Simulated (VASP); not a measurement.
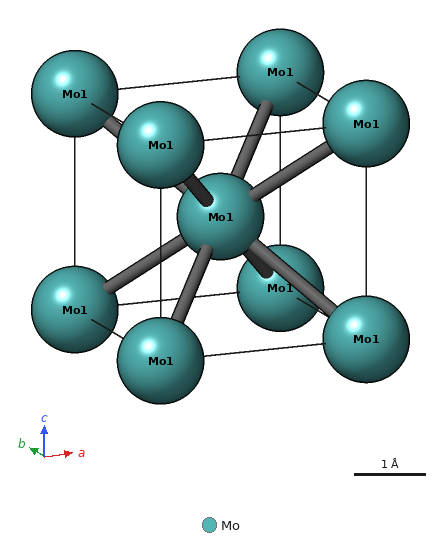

**Figure 1.** The starting structure (ball-and-stick view of the cell 2 times as large as that of the calculation, set on its symmetry axes, seen slightly off an axis; atoms are numbered from 1 in the order of the input). Near neighbours in the crystal (not all of them lie inside the picture): Mo has 8 Mo at 2.73 Å.

## Mo: geometry relaxation (part 1 of 3)

The run: geometry relaxation of Mo (Im-3m, 1 atom in the cell). Method and program: Kohn-Sham DFT of a periodic cell, PBE, VASP PAW PBE potentials, recommended, no spin polarisation (VASP 6.6.1).

The structure derives from an entry of the Crystallography Open Database.

INCAR:
```
PREC = Accurate
ENCUT = 200
EDIFF = 1E-7
ISMEAR = 0
SIGMA = 0.1
LREAL = False
LASPH = True
NELM = 60
ALGO = Fast
ISIF = 3
LWAVE = False
LCHARG = False
GGA = PE
IBRION = 2
NSW = 80
EDIFFG = -0.002
```

KPOINTS:
```
Automatic mesh
0
Gamma
  18 18 18
```

POSCAR:
```
Mo
1.0
   -1.5734150000      1.5734150000      1.5734150000
    1.5734150000     -1.5734150000      1.5734150000
    1.5734150000      1.5734150000     -1.5734150000
Mo
1
Direct
    0.0000000000      0.0000000000      0.0000000000
```

Run on 1 thread of Intel Xeon (Sapphire Rapids), 64 GiB of memory available, shared host.

Launch command:
```bash
cat potpaw_PBE.64/Mo_sv/POTCAR > POTCAR
mpirun -np 1 vasp_std > vasp.out
```

OSZICAR:
```
N       E                     dE             d eps       ncg     rms          rms(c)
DAV:   1     0.240568538043E+02    0.24057E+02   -0.51034E+03  4984   0.652E+02
DAV:   2    -0.112051046612E+02   -0.35262E+02   -0.33915E+02  4716   0.182E+02
DAV:   3    -0.114754354696E+02   -0.27033E+00   -0.26934E+00  4947   0.144E+01
DAV:   4    -0.114757186301E+02   -0.28316E-03   -0.28315E-03  4697   0.524E-01
DAV:   5    -0.114757192289E+02   -0.59887E-06   -0.59731E-06  4951   0.226E-02    0.179E+01
RMM:   6    -0.107729356129E+02    0.70278E+00   -0.11362E+00  4290   0.107E+01    0.556E+00
RMM:   7    -0.106785678608E+02    0.94368E-01   -0.44465E-01  4290   0.601E+00    0.114E+00
RMM:   8    -0.106782019079E+02    0.36595E-03   -0.19534E-02  4290   0.144E+00    0.314E-01
RMM:   9    -0.106779463426E+02    0.25557E-03   -0.27400E-03  4290   0.465E-01    0.280E-02
RMM:  10    -0.106779793409E+02   -0.32998E-04   -0.33145E-04  4290   0.150E-01    0.226E-02
RMM:  11    -0.106779744666E+02    0.48744E-05   -0.24550E-05  4287   0.466E-02    0.661E-03
RMM:  12    -0.106779736208E+02    0.84582E-06   -0.37838E-06  4143   0.184E-02    0.892E-04
RMM:  13    -0.106779741404E+02   -0.51960E-06   -0.57246E-07  3386   0.702E-03    0.118E-03
RMM:  14    -0.106779739236E+02    0.21673E-06   -0.75210E-08  2855   0.235E-03    0.397E-04
RMM:  15    -0.106779739257E+02   -0.20614E-08   -0.11640E-08  2106   0.965E-04
   1 F= -.10677974E+02 E0= -.10676757E+02  d E =-.106780E+02
       N       E                     dE             d eps       ncg     rms          rms(c)
DAV:   1    -0.163245383828E+03   -0.15257E+03   -0.40461E+03  4365   0.839E+02    0.658E+02
RMM:   2     0.203818596475E+01    0.16528E+03   -0.17630E+02  4303   0.205E+02    0.227E+02
RMM:   3     0.434674336856E+02    0.41429E+02   -0.93329E+01  4334   0.139E+02    0.535E+01
RMM:   4     0.412438292433E+02   -0.22236E+01   -0.57884E+00  4314   0.331E+01    0.113E+01
RMM:   5     0.412975074161E+02    0.53678E-01   -0.13717E+00  4308   0.164E+01    0.242E+00
RMM:   6     0.412779186441E+02   -0.19589E-01   -0.14388E-01  4315   0.487E+00    0.786E-01
RMM:   7     0.412773337375E+02   -0.58491E-03   -0.17052E-02  4301   0.184E+00    0.301E+00
RMM:   8     0.412777498447E+02    0.41611E-03   -0.29312E-03  4327   0.592E-01    0.188E-01
RMM:   9     0.412777259974E+02   -0.23847E-04   -0.25894E-04  4312   0.157E-01    0.721E-02
RMM:  10     0.412777240107E+02   -0.19867E-05   -0.52105E-05  4293   0.526E-02    0.362E-02
RMM:  11     0.412777238577E+02   -0.15297E-06   -0.66091E-06  3823   0.207E-02    0.377E-03
RMM:  12     0.412777235689E+02   -0.28879E-06   -0.14590E-06  3000   0.681E-03    0.518E-03
RMM:  13     0.412777232321E+02   -0.33683E-06   -0.29128E-07  2765   0.308E-03    0.135E-03
RMM:  14     0.412777231815E+02   -0.50553E-07   -0.60224E-08  1726   0.107E-03
   2 F= 0.41277723E+02 E0= 0.41278220E+02  d E =0.519557E+02
       N       E                     dE             d eps       ncg     rms          rms(c)
DAV:   1    -0.161592210939E+03   -0.20287E+03   -0.51416E+03  4296   0.806E+02    0.143E+02
RMM:   2    -0.293257234753E+02    0.13227E+03   -0.28789E+02  4290   0.170E+02    0.252E+02
RMM:   3    -0.141351162668E+02    0.15191E+02   -0.35996E+01  4308   0.599E+01    0.238E+02
RMM:   4    -0.296643952133E+02   -0.15529E+02   -0.98531E+00  4293   0.343E+01    0.478E+01
RMM:   5    -0.110515490228E+02    0.18613E+02   -0.46525E+01  4785   0.662E+01    0.677E+01
RMM:   6    -0.109191086589E+02    0.13244E+00   -0.25266E+00  4299   0.170E+01    0.312E+01
RMM:   7    -0.109247597555E+02   -0.56511E-02   -0.13387E-01  4304   0.370E+00    0.234E+01
RMM:   8    -0.109488622512E+02   -0.24102E-01   -0.22190E-02  4304   0.165E+00    0.147E+01
RMM:   9    -0.109187449543E+02    0.30117E-01   -0.66950E-02  4298   0.274E+00    0.324E+00
RMM:  10    -0.109184759784E+02    0.26898E-03   -0.10894E-03  4309   0.421E-01    0.468E-01
RMM:  11    -0.109181579524E+02    0.31803E-03   -0.22748E-04  4304   0.300E-01    0.175E-01
RMM:  12    -0.109180113947E+02    0.14656E-03    0.38817E-04  4310   0.195E-01    0.482E-02
RMM:  13    -0.109179809206E+02    0.30474E-04    0.27434E-04  4311   0.400E-02    0.182E-02
RMM:  14    -0.109179356609E+02    0.45260E-04    0.43144E-04  4016   0.200E-02    0.197E-02
RMM:  15    -0.109179187557E+02    0.16905E-04    0.16047E-04  3198   0.937E-03    0.352E-03
RMM:  16    -0.109178939273E+02    0.24828E-04    0.23981E-04  2602   0.588E-03    0.290E-03
RMM:  17    -0.109178838195E+02    0.10108E-04    0.95327E-05  2451   0.429E-03    0.168E-03
RMM:  18    -0.109178699542E+02    0.13865E-04    0.13398E-04   833   0.305E-03    0.294E-04
RMM:  19    -0.109178638351E+02    0.61191E-05    0.57937E-05   706   0.269E-03    0.562E-04
RMM:  20    -0.109178560043E+02    0.78309E-05    0.75234E-05   614   0.238E-03    0.290E-04
RMM:  21    -0.109178522789E+02    0.37254E-05    0.35686E-05   603   0.214E-03    0.154E-04
RMM:  22    -0.109178478767E+02    0.44022E-05    0.42515E-05   736   0.214E-03    0.198E-04
RMM:  23    -0.109178455580E+02    0.23188E-05    0.22095E-05   976   0.194E-03    0.103E-04
RMM:  24    -0.109178430419E+02    0.25160E-05    0.24122E-05   602   0.168E-03    0.128E-04
RMM:  25    -0.109178416091E+02    0.14328E-05    0.13728E-05   491   0.142E-03    0.143E-04
RMM:  26    -0.109178401802E+02    0.14290E-05    0.13745E-05   472   0.133E-03    0.171E-04
RMM:  27    -0.109178392901E+02    0.89004E-06    0.85361E-06   460   0.117E-03    0.172E-04
RMM:  28    -0.109178384691E+02    0.82102E-06    0.78545E-06   451   0.109E-03    0.222E-04
RMM:  29    -0.109178379155E+02    0.55360E-06    0.53053E-06   435   0.974E-04    0.213E-04
RMM:  30    -0.109178374442E+02    0.47130E-06    0.45017E-06   428   0.935E-04    0.218E-04
RMM:  31    -0.109178371091E+02    0.33505E-06    0.32862E-06   429   0.793E-04    0.260E-04
RMM:  32    -0.109178368392E+02    0.26992E-06    0.25880E-06   417   0.768E-04    0.261E-04
RMM:  33    -0.109178366295E+02    0.20967E-06    0.20325E-06   408   0.689E-04    0.266E-04
RMM:  34    -0.109178364734E+02    0.15615E-06    0.14864E-06   406   0.669E-04    0.272E-04
RMM:  35    -0.109178363422E+02    0.13121E-06    0.12549E-06   398   0.617E-04    0.265E-04
RMM:  36    -0.109178362448E+02    0.97398E-07    0.85670E-07   903   0.691E-04
   3 F= -.10917836E+02 E0= -.10916699E+02  d E =-.239862E+00
       N       E                     dE             d eps       ncg     rms          rms(c)
DAV:   1    -0.111066673669E+02   -0.18883E+00   -0.18114E+00  4645   0.130E+01    0.230E+00
RMM:   2    -0.110752277772E+02    0.31440E-01   -0.61463E-02  4290   0.254E+00    0.400E-01
RMM:   3    -0.110718928521E+02    0.33349E-02   -0.17019E-02  4291   0.131E+00    0.500E-01
RMM:   4    -0.110722878895E+02   -0.39504E-03   -0.75703E-04  4292   0.277E-01    0.169E-01
RMM:   5    -0.110722326768E+02    0.55213E-04   -0.41151E-04  4293   0.224E-01    0.121E-02
RMM:   6    -0.110722329856E+02   -0.30879E-06   -0.30486E-05  4292   0.535E-02    0.144E-02
RMM:   7    -0.110722352504E+02   -0.22648E-05   -0.36131E-06  4218   0.186E-02    0.506E-03
RMM:   8    -0.110722343502E+02    0.90024E-06   -0.51501E-07  3086   0.622E-03    0.827E-04
RMM:   9    -0.110722347095E+02   -0.35926E-06   -0.98938E-08  2776   0.317E-03    0.462E-04
RMM:  10    -0.110722346093E+02    0.10012E-06   -0.14114E-08  2093   0.110E-03    0.177E-04
RMM:  11    -0.110722345871E+02    0.22266E-07   -0.26967E-09  1233   0.462E-04
   4 F= -.11072235E+02 E0= -.11071312E+02  d E =-.394261E+00
       N       E                     dE             d eps       ncg     rms          rms(c)
DAV:   1    -0.111093055953E+02   -0.37071E-01   -0.85992E-01  4467   0.130E+01    0.233E+00
RMM:   2    -0.110806874295E+02    0.28618E-01   -0.50195E-02  4290   0.241E+00    0.422E-01
RMM:   3    -0.110778833592E+02    0.28041E-02   -0.14980E-02  4290   0.125E+00    0.450E-01
RMM:   4    -0.110783062616E+02   -0.42290E-03   -0.67688E-04  4290   0.263E-01    0.163E-01
RMM:   5    -0.110782596508E+02    0.46611E-04   -0.35453E-04  4290   0.210E-01    0.128E-02
RMM:   6    -0.110782593222E+02    0.32859E-06   -0.25707E-05  4285   0.506E-02    0.157E-02
RMM:   7    -0.110782614451E+02   -0.21228E-05   -0.30633E-06  4192   0.177E-02    0.276E-03
RMM:   8    -0.110782608804E+02    0.56472E-06   -0.39495E-07  3024   0.603E-03    0.545E-04
RMM:   9    -0.110782612415E+02   -0.36115E-06   -0.74244E-08  2381   0.224E-03    0.555E-04
RMM:  10    -0.110782611016E+02    0.13995E-06   -0.99769E-09  1252   0.923E-04    0.910E-05
RMM:  11    -0.110782610950E+02    0.65343E-08   -0.17631E-09   985   0.574E-04
   5 F= -.11078261E+02 E0= -.11077265E+02  d E =-.400287E+00
       N       E                     dE             d eps       ncg     rms          rms(c)
DAV:   1    -0.110789403127E+02   -0.67921E-03   -0.21756E-02  4614   0.208E+00    0.363E-01
RMM:   2    -0.110782296415E+02    0.71067E-03   -0.12925E-03  4290   0.385E-01    0.679E-02
RMM:   3    -0.110781551710E+02    0.74470E-04   -0.37310E-04  4290   0.197E-01    0.681E-02
RMM:   4    -0.110781519204E+02    0.32506E-05   -0.17955E-05  4290   0.428E-02    0.331E-02
RMM:   5    -0.110781529551E+02   -0.10347E-05   -0.80192E-06  4290   0.316E-02    0.662E-04
RMM:   6    -0.110781532597E+02   -0.30463E-06   -0.62804E-07  3501   0.749E-03    0.182E-03
RMM:   7    -0.110781529768E+02    0.28294E-06   -0.72143E-08  2646   0.247E-03    0.199E-04
RMM:   8    -0.110781530827E+02   -0.10589E-06   -0.12582E-08  2033   0.118E-03    0.980E-05
RMM:   9    -0.110781530336E+02    0.49082E-07   -0.20241E-09  1210   0.548E-04
   6 F= -.11078153E+02 E0= -.11077171E+02  d E =-.400179E+00
       N       E                     dE             d eps       ncg     rms          rms(c)
DAV:   1    -0.110781833736E+02   -0.30291E-04   -0.19084E-04  4791   0.195E-01    0.340E-02
RMM:   2    -0.110781757823E+02    0.75914E-05   -0.11268E-05  4290   0.360E-02    0.634E-03
RMM:   3    -0.110781757023E+02    0.80020E-07   -0.32810E-06  4278   0.185E-02    0.644E-03
RMM:   4    -0.110781769079E+02   -0.12057E-05   -0.15813E-07  2867   0.401E-03    0.306E-03
RMM:   5    -0.110781767137E+02    0.19425E-06   -0.77849E-08  2351   0.308E-03    0.125E-04
RMM:   6    -0.110781766982E+02    0.15452E-07   -0.44542E-09  1365   0.732E-04
   7 F= -.11078177E+02 E0= -.11077194E+02  d E =-.236647E-04
       N       E                     dE             d eps       ncg     rms          rms(c)
DAV:   1    -0.110782922309E+02   -0.11552E-03   -0.17178E-03  4491   0.584E-01    0.102E-01
RMM:   2    -0.110782313233E+02    0.60908E-04   -0.10138E-04  4290   0.108E-01    0.191E-02
RMM:   3    -0.110782274276E+02    0.38957E-05   -0.29559E-05  4290   0.556E-02    0.193E-02
RMM:   4    -0.110782315191E+02   -0.40914E-05   -0.14113E-06  4180   0.120E-02    0.905E-03
RMM:   5    -0.110782308942E+02    0.62488E-06   -0.66272E-07  4109   0.909E-03    0.222E-04
RMM:   6    -0.110782308341E+02    0.60126E-07   -0.50987E-08  2449   0.214E-03
   8 F= -.11078231E+02 E0= -.11077244E+02  d E =-.778005E-04
       N       E                     dE             d eps       ncg     rms          rms(c)
DAV:   1    -0.110782315576E+02   -0.66346E-06   -0.37726E-07  4692   0.876E-03    0.156E-03
RMM:   2    -0.110782314740E+02    0.83612E-07   -0.20341E-08  2181   0.152E-03
   9 F= -.11078231E+02 E0= -.11077245E+02  d E =-.639970E-06
       N       E                     dE             d eps       ncg     rms          rms(c)
DAV:   1    -0.110782334644E+02   -0.19068E-05   -0.34096E-06  4506   0.261E-02    0.452E-03
RMM:   2    -0.110782331847E+02    0.27968E-06   -0.21773E-07  2594   0.500E-03    0.785E-04
RMM:   3    -0.110782332587E+02   -0.73928E-07   -0.57412E-08  2146   0.244E-03
  10 F= -.11078233E+02 E0= -.11077246E+02  d E =-.242460E-05
       N       E                     dE             d eps       ncg     rms          rms(c)
DAV:   1    -0.110782374790E+02   -0.42943E-05   -0.14611E-05  4464   0.539E-02    0.966E-03
RMM:   2    -0.110782366280E+02    0.85100E-06   -0.87912E-07  4071   0.100E-02    0.183E-03
RMM:   3    -0.110782367212E+02   -0.93171E-07   -0.25777E-07  2973   0.519E-03
  11 F= -.11078237E+02 E0= -.11077249E+02  d E =-.588714E-05
       N       E                     dE             d eps       ncg     rms          rms(c)
DAV:   1    -0.110782456369E+02   -0.90088E-05   -0.59157E-05  4470   0.108E-01    0.197E-02
RMM:   2    -0.110782428850E+02    0.27519E-05   -0.35944E-06  4290   0.203E-02    0.378E-03
RMM:   3    -0.110782429692E+02   -0.84244E-07   -0.10577E-06  4177   0.105E-02    0.353E-03
RMM:   4    -0.110782436139E+02   -0.64466E-06   -0.51371E-08  2288   0.229E-03    0.175E-03
RMM:   5    -0.110782435037E+02    0.11012E-06   -0.25453E-08  2203   0.176E-03    0.623E-05
RMM:   6    -0.110782434956E+02    0.81072E-08   -0.79036E-10   702   0.414E-04
  12 F= -.11078243E+02 E0= -.11077255E+02  d E =-.126616E-04
       N       E                     dE             d eps       ncg     rms          rms(c)
DAV:   1    -0.110782621598E+02   -0.18656E-04   -0.23349E-04  4494   0.215E-01    0.378E-02
RMM:   2    -0.110782530107E+02    0.91491E-05   -0.13774E-05  4290   0.398E-02    0.706E-03
RMM:   3    -0.110782528495E+02    0.16118E-06   -0.40141E-06  4282   0.205E-02    0.711E-03
RMM:   4    -0.110782541971E+02   -0.13476E-05   -0.19314E-07  3005   0.444E-03    0.338E-03
RMM:   5    -0.110782539789E+02    0.21819E-06   -0.93976E-08  2400   0.339E-03    0.132E-04
RMM:   6    -0.110782539588E+02    0.20099E-07   -0.57623E-09  1410   0.813E-04
  13 F= -.11078254E+02 E0= -.11077264E+02  d E =-.231248E-04
       N       E                     dE             d eps       ncg     rms          rms(c)
DAV:   1    -0.110782978703E+02   -0.43891E-04   -0.93341E-04  4482   0.431E-01    0.756E-02
RMM:   2    -0.110782640553E+02    0.33815E-04   -0.55054E-05  4290   0.796E-02    0.141E-02
RMM:   3    -0.110782622468E+02    0.18085E-05   -0.16046E-05  4290   0.410E-02    0.142E-02
RMM:   4    -0.110782651262E+02   -0.28794E-05   -0.76718E-07  3653   0.886E-03    0.668E-03
RMM:   5    -0.110782646804E+02    0.44584E-06   -0.36282E-07  3529   0.673E-03    0.159E-04
RMM:   6    -0.110782646343E+02    0.46088E-07   -0.27497E-08  2271   0.158E-03
  14 F= -.11078265E+02 E0= -.11077272E+02  d E =-.338002E-04
       N       E                     dE             d eps       ncg     rms          rms(c)
DAV:   1    -0.110782672909E+02   -0.26105E-05   -0.60670E-05  4464   0.110E-01    0.193E-02
RMM:   2    -0.110782645628E+02    0.27281E-05   -0.35640E-06  4290   0.202E-02    0.362E-03
RMM:   3    -0.110782646677E+02   -0.10490E-06   -0.10403E-06  4169   0.104E-02    0.360E-03
RMM:   4    -0.110782653280E+02   -0.66030E-06   -0.50481E-08  2314   0.227E-03    0.173E-03
RMM:   5    -0.110782652191E+02    0.10892E-06   -0.25087E-08  2241   0.175E-03    0.676E-05
RMM:   6    -0.110782652102E+02    0.88864E-08   -0.75736E-10   734   0.411E-04
  15 F= -.11078265E+02 E0= -.11077272E+02  d E =-.343761E-04
```

The PBE cell relaxation behind this took 41 s of wall time on one MPI rank of Intel Xeon Platinum 8488C (Sapphire Rapids). The machine was shared with other jobs.

Checking the settings:

A setting needs another look in the VASP run above. ENCUT = 200 eV lies below the default cutoff (ENMAX) of the Mo_sv potential. An incomplete basis shows most in the stress, where it acts as a false pressure (Pulay stress), and so also in a relaxed cell. The usual choice for stresses is about 1.3 times the largest ENMAX.

The run was repeated with this line in the INCAR, all else as before:

```
ENCUT = 320
```

|  | first run | second run |
| --- | --- | --- |
| relaxed volume per atom (Å³) | 13.92 | 15.76 |
| relaxed length of the first cell vector (Å) | 2.625 | 2.735 |

With the change the relaxed volume per atom grows by 1.84 Å³ (13 %). As far as this setting goes, the second run's values are the better ones. The other settings and the input cell are as before, and weren't tested.

Both runs used VASP 6.6.1, the later one in a build with local bug fixes that don't change this comparison. The second took 55 s on one core of an Intel Xeon Platinum 8375C, on a shared host.
